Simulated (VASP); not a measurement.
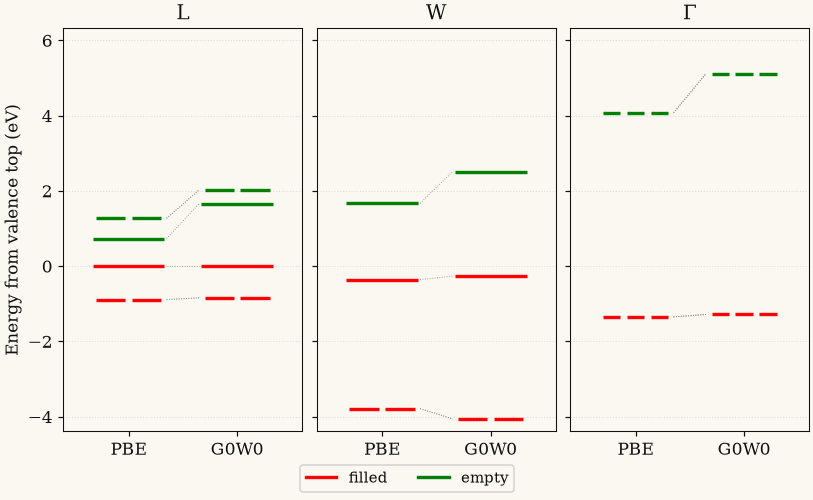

Levels at L, W and Γ in PBE and in G0W0, each set counted from its own valence top.

System: rocksalt PbTe, space group Fm-3m (No. 225), 2 atoms in the primitive cell; cubic a = 6.462 Å. Starting point: PBE, VASP PAW PBE potentials, release 64 (Pb_d_GW, Te_GW), no spin polarisation, no spin-orbit coupling, 4×4×4 k mesh, 450 eV cutoff, Gaussian smearing of 0.01 eV (VASP 6.6.1). Many-body step: G0W0 with GW iterations 1, cutoff of the response function 130, frequency points 50 and empty bands 227.

**What does G0W0 do to the gap?**

Over the k points computed, the smallest gap goes from 0.73 eV in PBE (direct at L) to 1.66 eV in G0W0 (direct at L), a change of +0.93 eV (+127 %).

**Is the correction a rigid shift of the empty levels?**

Counted from the valence top, the lowest empty level moves by +0.93 eV at L, +0.84 eV at W and +1.04 eV at Γ; over all 8 points computed the shifts run from +0.84 to +1.07 eV: a spread of 0.23 eV on a mean of 0.94 eV, so one scissor shift describes them only roughly. The top filled level also moves against the valence top, by −0.13 eV at X.

**What are the quasiparticle weights at the band edges?**

The quasiparticle weight (renormalisation factor) lies between 0.81 and 0.83 for the top filled and first empty levels.

| k point | PBE direct gap (eV) | G0W0 direct gap (eV) |
| --- | --- | --- |
| L | 0.73 | 1.66 |
| W | 2.03 | 2.78 |
| Γ | 5.42 | 6.40 |

The k mesh is coarse (spacing up to 0.42 Å⁻¹), so the values aren't converged. Bands, screening cutoff and mesh are small and nothing is extrapolated, so the quasiparticle values aren't converged. Spin-orbit coupling is left out, which matters for Pb and Te. Bands, cutoffs and mesh are finite, so these values aren't at the basis limit.

The VASP run behind this (2 atoms in its input) took 5.7 min of wall time on one MPI rank of Intel Xeon 6975P-C (Granite Rapids). Command: `mpirun -np 1 vasp_std > vasp.out`. The host was shared with other jobs.

A second look at the settings:

There is a warning in the output of the VASP run above:

```
Automatic setting of frequency mesh for GW failed. Frequency mesh
properly not suitable for determining QP energies. Consider
increasing number of kpoints.
```

The frequency grid, with NOMEGA = 50 and OMEGAMAX left to VASP, is too coarse for a Kohn–Sham gap of 0.73 eV. The warning speaks of k-points, but it appears when OMEGAMAX/NOMEGA is more than about half the Kohn–Sham gap, and a denser frequency grid ends it on the same k mesh.

So the calculation was run again with these lines in the INCAR, and nothing else changed:

```
NOMEGA = 96
OMEGAMAX = 30
```

The warning no longer appears. A third run, with NOMEGA = 192, tests whether that is enough.

|  | first run | second run | third run |
| --- | --- | --- | --- |
| quasiparticle gap (eV) | 1.66 | 1.08 | 1.06 |

The coarse grid made the gap 0.58 eV wider than the second run's. Refining further moves it by only 0.02 eV, so about 1.06 eV is the value to keep from these settings. The k mesh, the bands and the response cutoff are unchanged, so this says nothing about their convergence.

All runs used VASP 6.6.1, the later ones in a build with local bug fixes that don't change this comparison. The second took 6.4 min on one core of an Intel Xeon 6975P-C, on a shared host.
